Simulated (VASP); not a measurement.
Geometry relaxation of WC (part 1 of 3)

The run: geometry relaxation of WC (P-6m2, 2 atoms in the cell). Method and program: Kohn-Sham DFT of a periodic cell, PBE, VASP PAW PBE potentials, recommended, no spin polarisation (VASP 6.6.1).

The structure derives from an entry of the Crystallography Open Database.

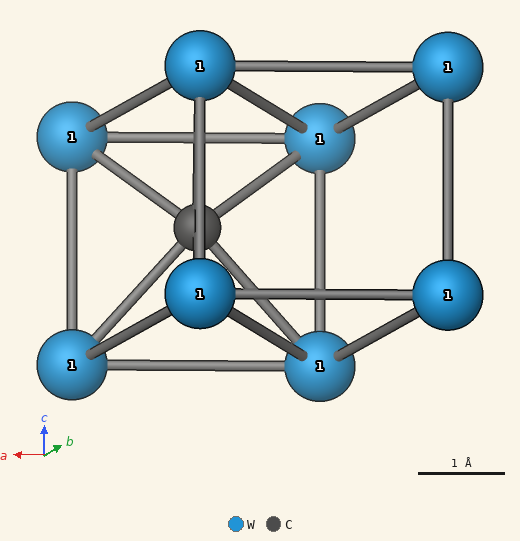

Fig. 1: The starting structure (ball-and-stick view of the cell of the calculation, seen at an oblique angle; atoms are numbered from 1 in the order of the input).

Key numbers:

| quantity | value |
| --- | --- |
| outcome | converged |
| space group (tolerance 0.01 Å) | P-6m2 (187) |
| electrons treated | 18 |
| free energy | −22.6517 eV |
| Fermi energy | 11.893 eV |
| gap on the k-point mesh | none (metallic) |
| pressure | 0.01 GPa |
| final volume | 19.79 Å³ |
| largest force (length of the vector) at the end | under 0.001 eV/Å |
| final cell | a = 2.856 Å, b = 2.856 Å, c = 2.802 Å, α = 90.00°, β = 90.00°, γ = 120.00° |
| hardware | 1 thread of Intel Xeon (Granite Rapids), 64 GiB of memory available, shared host |
| wall time | 39 s |
| peak memory | 0.14 GiB |

Remarks:

Spin–orbit coupling is left out, which matters for W.

INCAR:
```
SYSTEM = WC
ALGO = Fast
EDIFF = 1E-7
EDIFFG = -0.002
ENCUT = 200
GGA = PE
IBRION = 2
ISIF = 3
ISMEAR = 0
LASPH = .True.
LCHARG = .False.
LREAL = .False.
LWAVE = .False.
NELM = 100
NSW = 80
PREC = Accurate
SIGMA = 0.1
```

KPOINTS:
```
k-points
0
Gamma
  18 18 14
  0 0 0
```

POSCAR:
```
WC
1.0
    2.9065000000      0.0000000000      0.0000000000
   -1.4532500000      2.5171028400      0.0000000000
    0.0000000000      0.0000000000      2.8366000000
W C
1 1
Direct
    0.0000000000      0.0000000000      0.0000000000
    0.6666666700      0.3333333300      0.5000000000
```

Command:
```bash
mpirun -np 1 vasp_std > vasp.out
```

OSZICAR:
```
N       E                     dE             d eps       ncg     rms          rms(c)
DAV:   1     0.504166246646E+02    0.50417E+02   -0.54977E+03  8118   0.836E+02
DAV:   2    -0.233595307708E+02   -0.73776E+02   -0.71943E+02  9061   0.239E+02
DAV:   3    -0.248119965368E+02   -0.14525E+01   -0.14475E+01  9074   0.345E+01
DAV:   4    -0.248191811182E+02   -0.71846E-02   -0.71826E-02  8745   0.238E+00
DAV:   5    -0.248192198721E+02   -0.38754E-04   -0.38755E-04  8764   0.166E-01    0.334E+01
RMM:   6    -0.226246827522E+02    0.21945E+01   -0.45527E+00  8303   0.166E+01    0.117E+01
RMM:   7    -0.226047856144E+02    0.19897E-01   -0.53487E-01  8201   0.507E+00    0.484E+00
RMM:   8    -0.225811290021E+02    0.23657E-01   -0.62414E-02  7979   0.175E+00    0.343E-01
RMM:   9    -0.225794514235E+02    0.16776E-02   -0.23142E-02  8355   0.974E-01    0.262E-01
RMM:  10    -0.225790865354E+02    0.36489E-03   -0.27346E-03  8169   0.438E-01    0.103E-01
RMM:  11    -0.225791234666E+02   -0.36931E-04   -0.56860E-04  8311   0.145E-01    0.135E-02
RMM:  12    -0.225791292547E+02   -0.57881E-05   -0.74729E-05  8357   0.603E-02    0.274E-02
RMM:  13    -0.225791271917E+02    0.20630E-05   -0.16961E-05  8330   0.293E-02    0.328E-03
RMM:  14    -0.225791276024E+02   -0.41068E-06   -0.23016E-06  7919   0.105E-02    0.868E-04
RMM:  15    -0.225791276516E+02   -0.49188E-07   -0.29544E-07  5719   0.342E-03
   1 F= -.22579128E+02 E0= -.22578490E+02  d E =-.225791E+02
       N       E                     dE             d eps       ncg     rms          rms(c)
DAV:   1    -0.278115131382E+02   -0.52324E+01   -0.15040E+02  7926   0.174E+02    0.460E+01
RMM:   2    -0.225202788409E+02    0.52912E+01   -0.83308E+00  8188   0.317E+01    0.120E+01
RMM:   3    -0.215479156152E+02    0.97236E+00   -0.26703E+00  7764   0.175E+01    0.642E+00
RMM:   4    -0.214884767479E+02    0.59439E-01   -0.36397E-01  8422   0.625E+00    0.222E+00
RMM:   5    -0.214805647501E+02    0.79120E-02   -0.14402E-01  7783   0.431E+00    0.229E+00
RMM:   6    -0.214803751399E+02    0.18961E-03   -0.20876E-02  8520   0.161E+00    0.502E-01
RMM:   7    -0.214807906957E+02   -0.41556E-03   -0.39160E-03  8365   0.646E-01    0.968E-02
RMM:   8    -0.214808154060E+02   -0.24710E-04   -0.38830E-04  8220   0.218E-01    0.580E-02
RMM:   9    -0.214808255915E+02   -0.10185E-04   -0.93428E-05  8225   0.935E-02    0.146E-02
RMM:  10    -0.214808254190E+02    0.17246E-06   -0.16264E-05  8174   0.424E-02    0.345E-03
RMM:  11    -0.214808255668E+02   -0.14778E-06   -0.40502E-06  8184   0.181E-02    0.144E-03
RMM:  12    -0.214808256166E+02   -0.49775E-07   -0.70529E-07  6392   0.794E-03
   2 F= -.21480826E+02 E0= -.21480260E+02  d E =0.109830E+01
       N       E                     dE             d eps       ncg     rms          rms(c)
DAV:   1    -0.273126731125E+02   -0.58318E+01   -0.11583E+02  8186   0.176E+02    0.310E+01
RMM:   2    -0.231970524133E+02    0.41156E+01   -0.83865E+00  7880   0.281E+01    0.738E+00
RMM:   3    -0.227201568008E+02    0.47690E+00   -0.10642E+00  8228   0.100E+01    0.241E+00
RMM:   4    -0.226436473482E+02    0.76509E-01   -0.50709E-01  7923   0.662E+00    0.185E+00
RMM:   5    -0.226618948884E+02   -0.18248E-01   -0.73720E-02  8038   0.245E+00    0.684E-01
RMM:   6    -0.226501392796E+02    0.11756E-01   -0.29279E-02  8351   0.131E+00    0.207E-01
RMM:   7    -0.226505553783E+02   -0.41610E-03   -0.47430E-03  8281   0.549E-01    0.823E-02
RMM:   8    -0.226506133568E+02   -0.57978E-04   -0.65170E-04  8702   0.186E-01    0.826E-02
RMM:   9    -0.226506311451E+02   -0.17788E-04   -0.12548E-04  8384   0.806E-02    0.874E-02
RMM:  10    -0.226506687576E+02   -0.37613E-04   -0.11496E-04  7782   0.955E-02    0.587E-02
RMM:  11    -0.226506459761E+02    0.22781E-04   -0.10001E-05  7906   0.247E-02    0.384E-02
RMM:  12    -0.226506185507E+02    0.27425E-04   -0.52664E-05  8070   0.497E-02    0.756E-03
RMM:  13    -0.226506181883E+02    0.36241E-06   -0.10697E-05  8134   0.222E-02    0.179E-03
RMM:  14    -0.226506182087E+02   -0.20464E-07   -0.71827E-07  6602   0.647E-03
   3 F= -.22650618E+02 E0= -.22650048E+02  d E =-.714906E-01
       N       E                     dE             d eps       ncg     rms          rms(c)
DAV:   1    -0.226523043448E+02   -0.16862E-02   -0.30475E-02  9026   0.260E+00    0.516E-01
RMM:   2    -0.226511890164E+02    0.11153E-02   -0.19391E-03  8015   0.440E-01    0.109E-01
RMM:   3    -0.226510527897E+02    0.13623E-03   -0.37557E-04  8037   0.188E-01    0.460E-02
RMM:   4    -0.226510399658E+02    0.12824E-04   -0.10048E-04  8046   0.933E-02    0.397E-02
RMM:   5    -0.226510457451E+02   -0.57793E-05   -0.16074E-05  8239   0.404E-02    0.905E-03
RMM:   6    -0.226510465398E+02   -0.79463E-06   -0.37635E-06  8390   0.158E-02    0.901E-04
RMM:   7    -0.226510465393E+02    0.48567E-09   -0.49582E-07  6362   0.648E-03
   4 F= -.22651047E+02 E0= -.22650479E+02  d E =-.719189E-01
       N       E                     dE             d eps       ncg     rms          rms(c)
DAV:   1    -0.226511733657E+02   -0.12683E-03   -0.28951E-03  8006   0.804E-01    0.160E-01
RMM:   2    -0.226510654992E+02    0.10787E-03   -0.18239E-04  8004   0.136E-01    0.345E-02
RMM:   3    -0.226510528328E+02    0.12666E-04   -0.35207E-05  7985   0.586E-02    0.141E-02
RMM:   4    -0.226510526969E+02    0.13586E-06   -0.95212E-06  8016   0.292E-02    0.126E-02
RMM:   5    -0.226510543068E+02   -0.16099E-05   -0.13621E-06  8088   0.120E-02    0.225E-03
RMM:   6    -0.226510545051E+02   -0.19821E-06   -0.34701E-07  6401   0.497E-03    0.404E-04
RMM:   7    -0.226510544897E+02    0.15351E-07   -0.47357E-08  4756   0.186E-03
   5 F= -.22651054E+02 E0= -.22650488E+02  d E =-.719268E-01
       N       E                     dE             d eps       ncg     rms          rms(c)
DAV:   1    -0.226597243711E+02   -0.86699E-02   -0.31505E-01  7751   0.666E+00    0.473E-01
RMM:   2    -0.226528126071E+02    0.69118E-02   -0.10230E-02  7925   0.931E-01    0.253E-01
RMM:   3    -0.226505021084E+02    0.23105E-02   -0.51023E-03  7749   0.597E-01    0.770E-02
RMM:   4    -0.226505314012E+02   -0.29293E-04   -0.48340E-04  8011   0.193E-01    0.458E-02
RMM:   5    -0.226505377891E+02   -0.63879E-05   -0.46657E-05  8121   0.666E-02    0.643E-03
RMM:   6    -0.226505393339E+02   -0.15448E-05   -0.13256E-05  8325   0.309E-02    0.293E-03
RMM:   7    -0.226505391573E+02    0.17661E-06   -0.19494E-06  7630   0.129E-02    0.717E-04
RMM:   8    -0.226505394300E+02   -0.27267E-06   -0.48426E-07  6208   0.557E-03    0.148E-04
RMM:   9    -0.226505394327E+02   -0.26898E-08   -0.93050E-08  4632   0.250E-03
   6 F= -.22650539E+02 E0= -.22650005E+02  d E =0.515057E-03
       N       E                     dE             d eps       ncg     rms          rms(c)
DAV:   1    -0.226547013948E+02   -0.41620E-02   -0.10354E-01  7726   0.382E+00    0.269E-01
RMM:   2    -0.226524886645E+02    0.22127E-02   -0.33022E-03  7950   0.532E-01    0.145E-01
RMM:   3    -0.226517112155E+02    0.77745E-03   -0.17557E-03  7749   0.350E-01    0.434E-02
RMM:   4    -0.226517237633E+02   -0.12548E-04   -0.15230E-04  7986   0.109E-01    0.258E-02
RMM:   5    -0.226517195397E+02    0.42236E-05   -0.15634E-05  8148   0.384E-02    0.352E-03
RMM:   6    -0.226517191000E+02    0.43971E-06   -0.44534E-06  8271   0.176E-02    0.156E-03
RMM:   7    -0.226517192752E+02   -0.17523E-06   -0.62031E-07  6802   0.721E-03    0.329E-04
RMM:   8    -0.226517191705E+02    0.10472E-06   -0.15259E-07  5060   0.297E-03    0.963E-05
RMM:   9    -0.226517191873E+02   -0.16752E-07   -0.29748E-08  3953   0.132E-03
   7 F= -.22651719E+02 E0= -.22651168E+02  d E =-.664698E-03
       N       E                     dE             d eps       ncg     rms          rms(c)
DAV:   1    -0.226517198784E+02   -0.70792E-06   -0.22967E-05  8512   0.567E-02    0.400E-03
RMM:   2    -0.226517192581E+02    0.62036E-06   -0.69534E-07  7171   0.767E-03    0.213E-03
RMM:   3    -0.226517191638E+02    0.94279E-07   -0.39771E-07  6020   0.509E-03
   8 F= -.22651719E+02 E0= -.22651168E+02  d E =-.664674E-03
       N       E                     dE             d eps       ncg     rms          rms(c)
DAV:   1    -0.226519500916E+02   -0.23083E-03   -0.62343E-03  7906   0.118E+00    0.235E-01
RMM:   2    -0.226517291352E+02    0.22096E-03   -0.39811E-04  8009   0.200E-01    0.498E-02
RMM:   3    -0.226516980675E+02    0.31068E-04   -0.73558E-05  8013   0.846E-02    0.202E-02
RMM:   4    -0.226516916698E+02    0.63976E-05   -0.20441E-05  8002   0.427E-02    0.184E-02
RMM:   5    -0.226516896465E+02    0.20233E-05   -0.29126E-06  8214   0.176E-02    0.325E-03
RMM:   6    -0.226516893986E+02    0.24788E-06   -0.75137E-07  7761   0.731E-03    0.550E-04
RMM:   7    -0.226516894419E+02   -0.43259E-07   -0.10735E-07  5253   0.296E-03
   9 F= -.22651689E+02 E0= -.22651137E+02  d E =0.297219E-04
       N       E                     dE             d eps       ncg     rms          rms(c)
DAV:   1    -0.226518617045E+02   -0.17231E-03   -0.33669E-03  8011   0.866E-01    0.172E-01
RMM:   2    -0.226517362906E+02    0.12541E-03   -0.21470E-04  8018   0.147E-01    0.363E-02
RMM:   3    -0.226517220338E+02    0.14257E-04   -0.39770E-05  8015   0.621E-02    0.150E-02
RMM:   4    -0.226517217210E+02    0.31276E-06   -0.10973E-05  8007   0.312E-02    0.135E-02
RMM:   5    -0.226517234512E+02   -0.17302E-05   -0.15989E-06  8138   0.130E-02    0.252E-03
RMM:   6    -0.226517236625E+02   -0.21129E-06   -0.40999E-07  6664   0.533E-03    0.387E-04
RMM:   7    -0.226517236473E+02    0.15235E-07   -0.55846E-08  4834   0.203E-03
  10 F= -.22651724E+02 E0= -.22651172E+02  d E =-.448347E-05
```

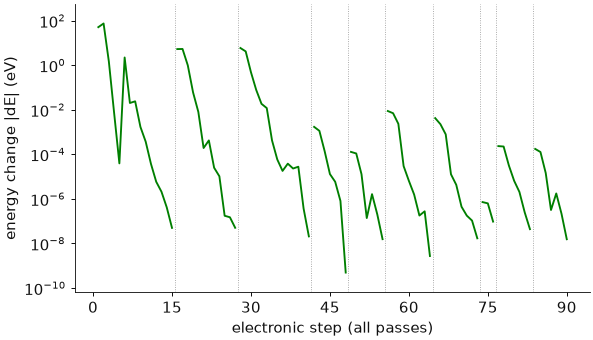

Fig. 2: Convergence of the self-consistent field: energy change |dE| against the electronic step. Each stretch between dotted lines is the SCF of one geometry step of a relaxation. The 10 ionic steps take 3 to 15 electronic steps each. The density is held fixed in the first few steps, and dE rises again when its update begins.

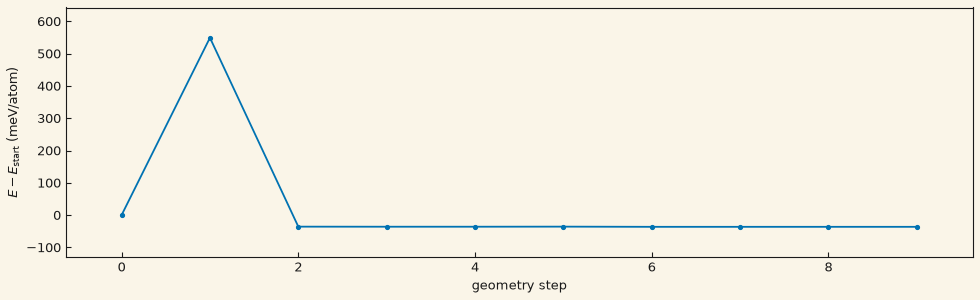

Fig. 3: Progress of the relaxation, step by step (steps are counted from 0).

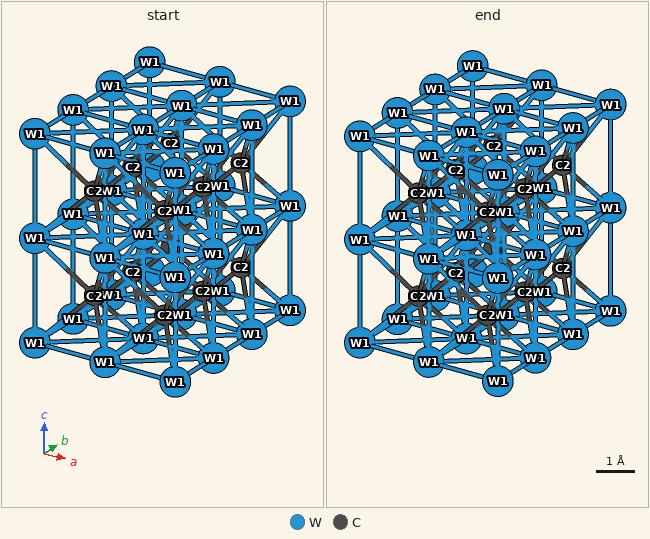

Fig. 4: Before (left) and after (right) the relaxation, at one scale (ball-and-stick view of the cell of the calculation, repeated 2 × 3 × 2, seen slightly off an axis). After 9 geometry steps the energy has fallen by 36.3 meV per atom. All forces vanish by symmetry, so only the cell relaxes. No atom moves by more than 0.005 Å relative to the cell. The volume changes by −4.6 %, with a 2.906 → 2.856 Å (−1.7 %), b 2.907 → 2.856 Å (−1.7 %), c 2.837 → 2.802 Å (−1.2 %). Among the contacts that change: W1–W1 2.907 → 2.856 Å, W1–C2 2.197 → 2.164 Å. The space group stays P-6m2 (No. 187). (Atoms are counted from 1 in the order of the input.)

Parts of OUTCAR:
```
SYSTEM = WC
   EDIFF = 1E-7
   EDIFFG = -0.002
   ENCUT = 200
   GGA = PE
   IBRION = 2
   ISIF = 3
   ISMEAR = 0
   LASPH = .True.
   LREAL = .False.
   NELM = 100
   NSW = 80
   PREC = Accurate

 ion  position               nearest neighbor table
   1  0.000  0.000  0.000-   2 2.20   2 2.20   2 2.20   2 2.20   2 2.20   2 2.20
   2  0.667  0.333  0.500-   1 2.20   1 2.20   1 2.20   1 2.20   1 2.20   1 2.20

  LATTYP: Found a hexagonal cell.
 ALAT       =     2.9065000000
 C/A-ratio  =     0.9759504559

  Lattice vectors:

 A1 = (   2.9065000000,   0.0000000000,   0.0000000000)
 A2 = (  -1.4532500000,   2.5171028400,   0.0000000000)
 A3 = (   0.0000000000,   0.0000000000,   2.8366000000)

Analysis of symmetry for initial positions (statically):
=====================================================================
 Subroutine PRICEL returns:
 Original cell was already a primitive cell.

 Routine SETGRP: Setting up the symmetry group for a
 hexagonal supercell.

 Subroutine GETGRP returns: Found 12 space group operations
 (whereof 12 operations were pure point group operations)
 out of a pool of 24 trial point group operations.

The static configuration has the point symmetry D_3h.

Analysis of symmetry for dynamics (positions and initial velocities):
=====================================================================
 Subroutine PRICEL returns:
 Original cell was already a primitive cell.

 Routine SETGRP: Setting up the symmetry group for a
 hexagonal supercell.

 Subroutine GETGRP returns: Found 12 space group operations
 (whereof 12 operations were pure point group operations)
 out of a pool of 24 trial point group operations.

The dynamic configuration has the point symmetry D_3h.

 Subroutine INISYM returns: Found 12 space group operations
 (whereof 12 operations are pure point group operations),
 and found     1 'primitive' translations

----------------------------------------------------------------------------------------

                                     Primitive cell

  volume of cell :      20.7525

  direct lattice vectors                    reciprocal lattice vectors
     2.906500000  0.000000000  0.000000000     0.344056425  0.198641069  0.000000000
    -1.453250000  2.517102840  0.000000000     0.000000000  0.397282139  0.000000000
     0.000000000  0.000000000  2.836600000     0.000000000  0.000000000  0.352534725

  length of vectors
     2.906500000  2.906500003  2.836600000     0.397282139  0.397282139  0.352534725

  position of ions in fractional coordinates (direct lattice)
     0.000000000  0.000000000  0.000000000
     0.666666670  0.333333330  0.500000000

  ion indices of the primitive-cell ions
   primitive index   ion index
                 1           1
                 2           2

----------------------------------------------------------------------------------------

 KPOINTS: k-points

Automatic generation of k-mesh.
 Grid dimensions read from file:
 generate k-points for:   18   18   14

 Generating k-lattice:

  Cartesian coordinates                     Fractional coordinates (reciprocal lattice)
     0.019114246  0.011035615  0.000000000     0.055555556  0.000000000  0.000000000
     0.000000000  0.022071230  0.000000000     0.000000000  0.055555556  0.000000000
     0.000000000  0.000000000  0.025181052     0.000000000  0.000000000  0.071428571

  Length of vectors
     0.022071230  0.022071230  0.025181052

  Shift w.r.t. Gamma in fractional coordinates (k-lattice)
     0.000000000  0.000000000  0.000000000

 Subroutine IBZKPT returns following result:
 ===========================================

 Found    296 irreducible k-points:

 Following reciprocal coordinates:
            Coordinates               Weight
  0.000000  0.000000  0.000000      1.000000
  0.055556  0.000000  0.000000      6.000000
  0.111111  0.000000  0.000000      6.000000
  0.166667  0.000000  0.000000      6.000000
  0.222222  0.000000  0.000000      6.000000
  0.277778  0.000000  0.000000      6.000000
  0.333333  0.000000  0.000000      6.000000
  0.388889 -0.000000  0.000000      6.000000
  0.444444  0.000000  0.000000      6.000000
  0.500000  0.000000  0.000000      3.000000
  0.055556  0.055556  0.000000      6.000000
  0.111111  0.055556  0.000000     12.000000
  0.166667  0.055556  0.000000     12.000000
  0.222222  0.055556  0.000000     12.000000
  0.277778  0.055556  0.000000     12.000000
  0.333333  0.055556  0.000000     12.000000
  0.388889  0.055556  0.000000     12.000000
  0.444444  0.055556  0.000000     12.000000
  0.111111  0.111111  0.000000      6.000000
  0.166667  0.111111  0.000000     12.000000
  0.222222  0.111111  0.000000     12.000000
  0.277778  0.111111  0.000000     12.000000
  0.333333  0.111111  0.000000     12.000000
  0.388889  0.111111  0.000000     12.000000
 [... further k-points ...]
```

(Continued in part 2 of 3.)

A second look at the settings:

A setting needs another look in the VASP run above. ENCUT = 200 eV lies below the default cutoff (ENMAX) of the C potential. An incomplete basis shows most in the stress, where it acts as a false pressure (Pulay stress), and so also in a relaxed cell. The usual choice for stresses is about 1.3 times the largest ENMAX.

So the calculation was run again with this line in the INCAR, all else as before:

```
ENCUT = 520
```

|  | first run | second run |
| --- | --- | --- |
| relaxed volume per atom (Å³) | 9.90 | 10.55 |
| relaxed length of the first cell vector (Å) | 2.856 | 2.924 |
| relaxed length of the third cell vector (Å) | 2.802 | 2.850 |

With the change the relaxed volume per atom grows by 0.65 Å³ (6.6 %). As far as this setting goes, the second run's values are the better ones. The other settings and the input cell are as before, and weren't tested.

Both runs used VASP 6.6.1, the later one in a build with local bug fixes that don't change this comparison. The second took 140 s on one core of an Intel Xeon 6975P-C, on a shared host.
